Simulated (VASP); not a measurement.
## Geometry relaxation, with input and output: LiTaO$_{2}$ (part 2 of 4)

LiTaO$_{2}$ (P1, 8 atoms in the cell); Kohn-Sham DFT of a periodic cell, PBE, VASP PAW PBE potentials, recommended, no spin polarisation (VASP 6.6.1); cutoff 520 eV, 7×7×2 k-mesh, Gaussian smearing of 0.05 eV. The structure was built on a prototype by a generator; it need not be a known phase.

Geometry of the input (Å; fractional positions):
```
3.0172  -0.0148  -0.0474
-1.5215  2.5465  0.0377
-0.1722  0.0588  10.6544
Li 0.9761  0.9843  0.5026
Li 0.0095  0.9913  0.9911
Ta 0.6762  0.3255  0.2525
Ta 0.3282  0.6604  0.7500
O  0.3117  0.6789  0.1283
O  0.3247  0.6525  0.3865
O  0.6616  0.3396  0.6266
O  0.7070  0.3547  0.8740
```

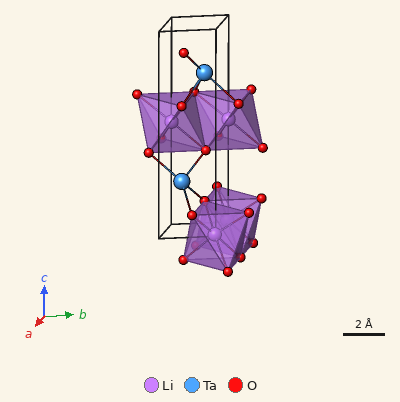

*The input geometry (polyhedral view of the cell of the calculation, set on other vectors, seen slightly off an axis; polyhedra are completed across the faces of the cell).*

## OSZICAR, continued
```
       N       E                     dE             d eps       ncg     rms          rms(c)
DAV:   1    -0.662935212030E+02   -0.37092E-03   -0.12442E+00  3541   0.775E+00    0.296E-01
RMM:   2    -0.662951594529E+02   -0.16382E-02   -0.28243E-02  3718   0.123E+00    0.152E-01
RMM:   3    -0.662951263418E+02    0.33111E-04   -0.44663E-03  3992   0.487E-01    0.560E-02
RMM:   4    -0.662951716729E+02   -0.45331E-04   -0.11385E-03  4608   0.216E-01    0.291E-02
RMM:   5    -0.662952209870E+02   -0.49314E-04   -0.56450E-04  4647   0.119E-01    0.274E-02
RMM:   6    -0.662952455216E+02   -0.24535E-04   -0.26210E-04  3995   0.736E-02    0.183E-02
RMM:   7    -0.662952533375E+02   -0.78159E-05   -0.92022E-05  3534   0.521E-02
  12 F= -.66295253E+02 E0= -.66295253E+02  d E =-.210065E-02
       N       E                     dE             d eps       ncg     rms          rms(c)
DAV:   1    -0.662952072006E+02    0.38321E-04   -0.12364E-01  3800   0.244E+00    0.935E-02
RMM:   2    -0.662953730552E+02   -0.16585E-03   -0.28275E-03  3792   0.392E-01    0.478E-02
RMM:   3    -0.662953764030E+02   -0.33479E-05   -0.51181E-04  4175   0.162E-01    0.173E-02
RMM:   4    -0.662953870410E+02   -0.10638E-04   -0.17662E-04  4270   0.794E-02    0.103E-02
RMM:   5    -0.662953913096E+02   -0.42687E-05   -0.52469E-05  2844   0.474E-02
  13 F= -.66295391E+02 E0= -.66295391E+02  d E =-.223862E-02
       N       E                     dE             d eps       ncg     rms          rms(c)
DAV:   1    -0.662959704106E+02   -0.58337E-03   -0.63929E-01  3373   0.555E+00    0.199E-01
RMM:   2    -0.662967731859E+02   -0.80278E-03   -0.13053E-02  3785   0.851E-01    0.106E-01
RMM:   3    -0.662967551752E+02    0.18011E-04   -0.21467E-03  4168   0.342E-01    0.377E-02
RMM:   4    -0.662967941212E+02   -0.38946E-04   -0.74770E-04  4643   0.165E-01    0.216E-02
RMM:   5    -0.662968340430E+02   -0.39922E-04   -0.42919E-04  4578   0.981E-02    0.225E-02
RMM:   6    -0.662968480893E+02   -0.14046E-04   -0.14868E-04  3646   0.586E-02    0.219E-02
RMM:   7    -0.662968507243E+02   -0.26351E-05   -0.35787E-05  2762   0.442E-02
  14 F= -.66296851E+02 E0= -.66296851E+02  d E =-.145941E-02
       N       E                     dE             d eps       ncg     rms          rms(c)
DAV:   1    -0.662967079242E+02    0.14017E-03   -0.32915E-01  3184   0.398E+00    0.147E-01
RMM:   2    -0.662971081045E+02   -0.40018E-03   -0.67616E-03  3793   0.613E-01    0.789E-02
RMM:   3    -0.662970958581E+02    0.12246E-04   -0.11793E-03  4264   0.251E-01    0.265E-02
RMM:   4    -0.662971223400E+02   -0.26482E-04   -0.44520E-04  4533   0.124E-01    0.158E-02
RMM:   5    -0.662971463157E+02   -0.23976E-04   -0.25898E-04  4334   0.755E-02    0.159E-02
RMM:   6    -0.662971502272E+02   -0.39115E-05   -0.45618E-05  2746   0.465E-02
  15 F= -.66297150E+02 E0= -.66297150E+02  d E =-.175892E-02
       N       E                     dE             d eps       ncg     rms          rms(c)
DAV:   1    -0.662972107528E+02   -0.64437E-04   -0.13094E-01  3261   0.268E+00    0.917E-02
RMM:   2    -0.662975342818E+02   -0.32353E-03   -0.43860E-03  3794   0.511E-01    0.464E-02
RMM:   3    -0.662975813824E+02   -0.47101E-04   -0.78656E-04  4228   0.207E-01    0.184E-02
RMM:   4    -0.662975969833E+02   -0.15601E-04   -0.22491E-04  4587   0.980E-02    0.940E-03
RMM:   5    -0.662976072419E+02   -0.10259E-04   -0.11941E-04  3475   0.616E-02    0.798E-03
RMM:   6    -0.662976087187E+02   -0.14768E-05   -0.26235E-05  2609   0.421E-02
  16 F= -.66297609E+02 E0= -.66297609E+02  d E =-.458492E-03
       N       E                     dE             d eps       ncg     rms          rms(c)
DAV:   1    -0.662973537263E+02    0.25352E-03   -0.14298E-01  3198   0.280E+00    0.939E-02
RMM:   2    -0.662977127702E+02   -0.35904E-03   -0.48242E-03  3792   0.535E-01    0.472E-02
RMM:   3    -0.662977666094E+02   -0.53839E-04   -0.86675E-04  4252   0.217E-01    0.196E-02
RMM:   4    -0.662977836336E+02   -0.17024E-04   -0.24334E-04  4605   0.102E-01    0.998E-03
RMM:   5    -0.662977961817E+02   -0.12548E-04   -0.14292E-04  3696   0.645E-02    0.858E-03
RMM:   6    -0.662977978973E+02   -0.17157E-05   -0.27017E-05  2601   0.425E-02
  17 F= -.66297798E+02 E0= -.66297798E+02  d E =-.647670E-03
       N       E                     dE             d eps       ncg     rms          rms(c)
DAV:   1    -0.662978034092E+02   -0.72276E-05   -0.10086E-01  3324   0.225E+00    0.709E-02
RMM:   2    -0.662979802464E+02   -0.17684E-03   -0.24314E-03  3799   0.385E-01    0.353E-02
RMM:   3    -0.662980021619E+02   -0.21915E-04   -0.47676E-04  4279   0.162E-01    0.151E-02
RMM:   4    -0.662980147417E+02   -0.12580E-04   -0.18597E-04  4219   0.796E-02    0.771E-03
RMM:   5    -0.662980188617E+02   -0.41201E-05   -0.51701E-05  2799   0.484E-02
  18 F= -.66298019E+02 E0= -.66298019E+02  d E =-.220964E-03
       N       E                     dE             d eps       ncg     rms          rms(c)
DAV:   1    -0.662980164321E+02   -0.16905E-05   -0.10878E-02  3800   0.737E-01    0.230E-02
RMM:   2    -0.662980374785E+02   -0.21046E-04   -0.27883E-04  3874   0.132E-01    0.114E-02
RMM:   3    -0.662980430902E+02   -0.56117E-05   -0.86796E-05  3808   0.629E-02
  19 F= -.66298043E+02 E0= -.66298043E+02  d E =-.245193E-03
       N       E                     dE             d eps       ncg     rms          rms(c)
DAV:   1    -0.662980795704E+02   -0.42092E-04   -0.81647E-02  3275   0.197E+00    0.673E-02
RMM:   2    -0.662981841600E+02   -0.10459E-03   -0.16236E-03  3783   0.306E-01    0.345E-02
RMM:   3    -0.662981929257E+02   -0.87657E-05   -0.32718E-04  4278   0.129E-01    0.140E-02
RMM:   4    -0.662982021734E+02   -0.92478E-05   -0.13737E-04  3973   0.650E-02    0.736E-03
RMM:   5    -0.662982024029E+02   -0.22945E-06   -0.10252E-05  2249   0.385E-02
  20 F= -.66298202E+02 E0= -.66298202E+02  d E =-.159313E-03
```

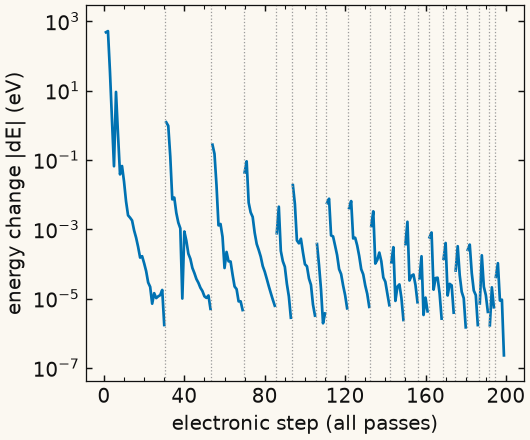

*Convergence of the self-consistent field: energy change |dE| against the electronic step. Each stretch between dotted lines is the SCF of one geometry step of a relaxation.*

The 20 ionic steps take 3 to 30 electronic steps each. The density is held fixed in the first few steps, and dE rises again when its update begins.

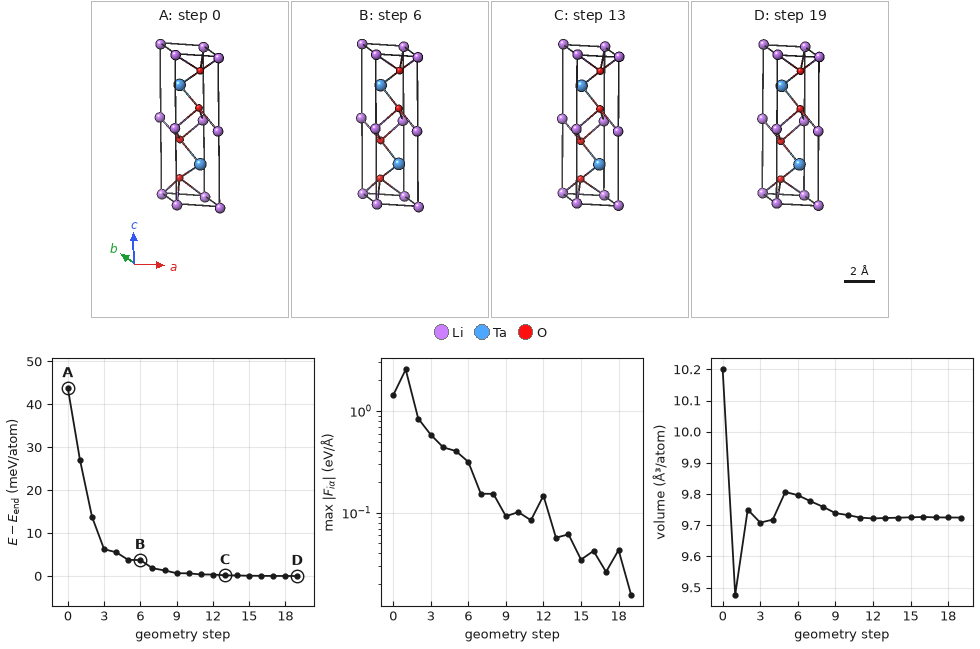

*Frames of the relaxation (ball-and-stick view of the cell of the calculation, seen slightly off an axis) above the curves, on which the letters mark them (steps are counted from 0).*

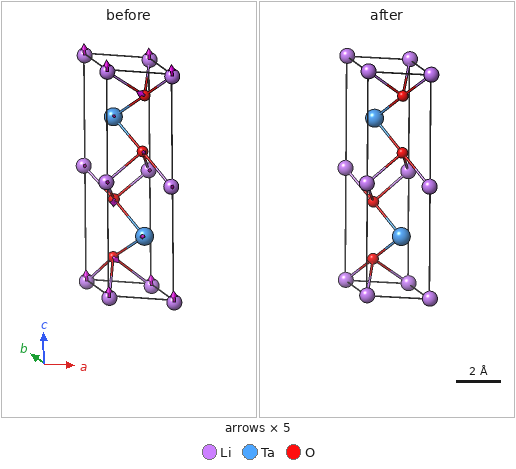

*Before (left) and after (right) the relaxation, at one scale (ball-and-stick view of the cell of the calculation, seen slightly off an axis). The pink arrows give the displacements (without the part carried along by the change of the cell), magnified 5 times.*

The atom that moves furthest relative to the cell is Li2 (0.12 Å). Largest moves by element: Li 0.12 Å, O 0.10 Å, Ta 0.05 Å. The volume changes by −4.7 %, with a 3.018 → 2.914 Å (−3.4 %), b 2.967 → 2.913 Å (−1.8 %), c 10.656 → 10.582 Å (−0.7 %), α 88.5° → 90.0°, β 91.8° → 90.0°, γ 121.1° → 120.0°. Among the contacts that change: Li2–O5 2.353 → 2.155 Å, Ta3–O6 2.311 → 2.154 Å, Li1–O7 2.224 → 2.112 Å, Ta3–Ta3 3.018 → 2.914 Å. Among the angles that change: O5–Li2–O5 78.5° → 86.1°, Li2–O5–Li2 78.5° → 86.1°, Li2–O8–Ta4 88.2° → 94.5°. The space group stays P1 (No. 1). Over 19 geometry steps the energy falls by 43.8 meV per atom. Largest force component: 1.4 eV/Å at the start, 0.016 eV/Å at the end. (Atoms are counted from 1 in the order of the input.)

## Parts of OUTCAR
```
SYSTEM = LiTaO2
   EDIFF = 1E-5
   EDIFFG = -0.03
   ENCUT = 520
   GGA = PE
   IBRION = 2
   ISIF = 3
   ISMEAR = 0
   ISYM = 0
   LASPH = .True.
   LREAL = Auto
   NELM = 80
   NSW = 110
   PREC = Normal

 ion  position               nearest neighbor table
   1  0.976  0.984  0.503-   6 2.07   6 2.09   7 2.09   7 2.19   6 2.20   7 2.22   3 3.10
   2  0.009  0.991  0.991-   8 2.06   8 2.10   5 2.13   8 2.21   4 3.06   4 3.08
   3  0.676  0.326  0.253-   5 2.12   5 2.13   6 2.18   6 2.22   5 2.26   6 2.31   1 3.10
   4  0.328  0.660  0.750-   8 2.10   7 2.14   7 2.16   7 2.19   8 2.19   8 2.21   2 3.06   2 3.08

   5  0.312  0.679  0.128-   3 2.12   3 2.13   2 2.13   3 2.26
   6  0.325  0.653  0.387-   1 2.07   1 2.09   3 2.18   1 2.20   3 2.22   3 2.31
   7  0.662  0.340  0.627-   1 2.09   4 2.14   4 2.16   1 2.19   4 2.19   1 2.22
   8  0.707  0.355  0.874-   2 2.06   4 2.10   2 2.10   4 2.19   4 2.21   2 2.21

IMPORTANT INFORMATION: All symmetrisations will be switched off!
NOSYMM: (Re-)initialisation of all symmetry stuff for point group C_1.

----------------------------------------------------------------------------------------

                                     Primitive cell

  volume of cell :      81.5972

  direct lattice vectors                    reciprocal lattice vectors
     3.017210880 -0.014838230 -0.047401830     0.332475737  0.198581503  0.004278605
    -1.521455730  2.546489780  0.037710050     0.001903332  0.393866337 -0.002141786
    -0.172212420  0.058769230 10.654399040     0.001472461 -0.000510549  0.093884561

  length of vectors
     3.017619691  2.966624308 10.655952789     0.387289344  0.393876759  0.093897496

  position of ions in fractional coordinates (direct lattice)
     0.976136100  0.984330440  0.502584470
     0.009479490  0.991279750  0.991139010
     0.676233140  0.325531400  0.252505000
     0.328213680  0.660425740  0.749950850
     0.311732090  0.678876730  0.128304280
     0.324699060  0.652513540  0.386538540
     0.661596910  0.339571260  0.626649410
     0.707029250  0.354714060  0.873950770

  ion indices of the primitive-cell ions
   primitive index   ion index
                 1           1
                 2           2
                 3           3
                 4           4
                 5           5
                 6           6
                 7           7
                 8           8

----------------------------------------------------------------------------------------

 KPOINTS: k-points

Automatic generation of k-mesh.
 Grid dimensions read from file:
 generate k-points for:    7    7    2

 Generating k-lattice:

  Cartesian coordinates                     Fractional coordinates (reciprocal lattice)
     0.047496534  0.028368786  0.000611229     0.142857143 -0.000000000  0.000000000
     0.000271905  0.056266620 -0.000305969     0.000000000  0.142857143  0.000000000
     0.000736230 -0.000255274  0.046942281     0.000000000  0.000000000  0.500000000

  Length of vectors
     0.055327049  0.056268108  0.046948748

  Shift w.r.t. Gamma in fractional coordinates (k-lattice)
     0.000000000  0.000000000  0.000000000

 Subroutine IBZKPT returns following result:
 ===========================================

 Found     50 irreducible k-points:

 Following reciprocal coordinates:
            Coordinates               Weight
  0.000000  0.000000  0.000000      1.000000
  0.142857  0.000000  0.000000      2.000000
  0.285714  0.000000  0.000000      2.000000
  0.428571  0.000000 -0.000000      2.000000
  0.000000  0.142857  0.000000      2.000000
  0.142857  0.142857  0.000000      2.000000
  0.285714  0.142857 -0.000000      2.000000
  0.428571  0.142857  0.000000      2.000000
 -0.428571  0.142857  0.000000      2.000000
 -0.285714  0.142857 -0.000000      2.000000
 -0.142857  0.142857  0.000000      2.000000
 -0.000000  0.285714  0.000000      2.000000
  0.142857  0.285714  0.000000      2.000000
  0.285714  0.285714  0.000000      2.000000
  0.428571  0.285714 -0.000000      2.000000
 -0.428571  0.285714  0.000000      2.000000
 -0.285714  0.285714 -0.000000      2.000000
 -0.142857  0.285714  0.000000      2.000000
 -0.000000  0.428571  0.000000      2.000000
  0.142857  0.428571  0.000000      2.000000
  0.285714  0.428571 -0.000000      2.000000
  0.428571  0.428571 -0.000000      2.000000
 -0.428571  0.428571  0.000000      2.000000
 -0.285714  0.428571  0.000000      2.000000
 [... further k-points ...]
   k-points           NKPTS =     50   k-points in BZ     NKDIM =     50   number of bands    NBANDS=     31
   number of dos      NEDOS =    301   number of ions     NIONS =      8
   total plane-waves  NPLWV =  19440
   dimension x,y,z NGX =    18 NGY =   18 NGZ =   60
   dimension x,y,z NGXF=    36 NGYF=   36 NGZF=  120
   ions per type =               2   2   4
   NGX,Y,Z   is equivalent  to a cutoff of   9.92, 10.09,  9.36 a.u.
   NGXF,Y,Z  is equivalent  to a cutoff of  19.83, 20.17, 18.72 a.u.
 SYSTEM =  LiTaO2
   PREC   = normal    normal or accurate (medium, high low for compatibility)
   ISTART =      0    job   : 0-new  1-cont  2-samecut
   ICHARG =      2    charge: 1-file 2-atom 10-const
   ISPIN  =      1    spin polarized calculation?
   LNONCOLLINEAR =      F non collinear calculations
   LSORBIT =      F    spin-orbit coupling
   LASPH  =      T    aspherical Exc in radial PAW
   ENCUT  =  520.0 eV  38.22 Ry    6.18 a.u.   5.61  5.52 19.81*2*pi/ulx,y,z
   NELM   =     80;   NELMIN=  2; NELMDL= -5     # of ELM steps
   EDIFF  = 0.1E-04   stopping-criterion for ELM
   LREAL  =      T    real-space projection
   EDIFFG = -.3E-01   stopping-criterion for IOM
   NSW    =    110    number of steps for IOM
   IBRION =      2    ionic relax: 0-MD 1-quasi-New 2-CG
   NFREE  =      1    steps in history (QN), initial steepest desc. (CG)
   ISIF   =      3    stress and relaxation
   ISYM   =      0    0-nonsym 1-usesym 2-fastsym
   POTIM  = 0.5000    time-step for ionic-motion
   TEBEG  =    0.0;   TEEND  =   0.0 temperature during run
   PSTRESS=    0.0 pullay stress
   NELECT =      52.0000    total number of electrons
   NUPDOWN=      -1.0000    fix difference up-down
   EMIN   =  10.00;   EMAX   =-10.00  energy-range for DOS
   EFERMI =   0.00;   METHOD = LEGACY
   ISMEAR =     0;   SIGMA  =   0.05  broadening in eV -4-tet -1-fermi 0-gaus
   EFERMI_NEDOS =   21; number of points for ismear=-14 and -15
   IALGO  =     68    algorithm
   IMIX   =      4    mixing-type and parameters
     AMIX     =   0.40;   BMIX     =  1.00
     AMIX_MAG =   1.60;   BMIX_MAG =  1.00
  volume/ion in A,a.u.               =      10.20        68.83
  Fermi-wavevector in a.u.,A,eV,Ry     =   1.408805  2.662255 27.003900  1.984731
  Thomas-Fermi vector in A             =   2.530925
   LORBIT       =      0    0 simple, 1 ext, 2 COOP (PROOUT), +10 PAW based schemes
   GGA     = PE    functional components
   LHFCALC =     F    Hartree Fock is set to
   AEXX    =    0.0000 exact exchange contribution
   IVDW    =     0    specifies the selected vdW correction
   LEPSILON=     F    determine dielectric tensor
   LRPA    =     F    only Hartree local field effects (RPA)
 conjugate gradient relaxation of ions
 non-spin polarized calculation
 RMM-DIIS sequential band-by-band and
 Gauss-broadening in eV      SIGMA  =   0.05
  energy-cutoff  :      520.00
  volume of cell :       81.60
 maximum number of plane-waves:      2234
   NGX = 11   NGY = 11   NGZ = 39

--------------------------------------- Ionic step        1  -------------------------------------------

 number of electron      52.0000004 magnetization

 Free energy of the ion-electron system (eV)
  ---------------------------------------------------
  ext. energy  EPLUGINS =         0.00000000
  ---------------------------------------------------
  free energy    TOTEN  =       -65.94816707 eV

  energy without entropy =      -65.94816707  energy(sigma->0) =      -65.94816707

------------------------ aborting loop because EDIFF is reached ----------------------------------------
```

(Continued in part 3 of 4.)

The PBE cell relaxation behind this (8 atoms in its input) took 22 min (wall time) on one MPI rank of Intel Xeon Platinum 8259CL (Skylake/Cascade Lake). Launch command: `mpirun -np 1 vasp_std > vasp.out`. The host was shared with other jobs, which can slow a run.

A closer look at the VASP input:

The output of the VASP run above holds a warning:

```
You have a (more or less) 'small supercell' and for smaller cells
it is recommended to use the reciprocal-space projection scheme!
The real-space optimization is not efficient for small cells and it
is also less accurate ...
Therefore, set LREAL=.FALSE. in the INCAR file.
```

LREAL = Auto evaluates the projectors on a real-space grid. That approximation is meant to save time in large cells, and LREAL = .FALSE. avoids its error.

So the calculation was run again with this line in the INCAR, and nothing else changed:

```
LREAL = .FALSE.
```

The warning no longer appears.

|  | first run | second run |
| --- | --- | --- |
| energy per atom, σ → 0 (eV) | -8.2873 | -8.2872 |
| relaxed length of the first cell vector (Å) | 2.914 | 2.914 |
| relaxed length of the second cell vector (Å) | 2.913 | 2.913 |
| relaxed length of the third cell vector (Å) | 10.582 | 10.591 |

Here the values hardly move, which could only be known by checking.

Both runs used VASP 6.6.1, the later one in a build with local bug fixes. The second took 9.1 min on one core of an Intel Xeon 6975P-C, on a shared host.
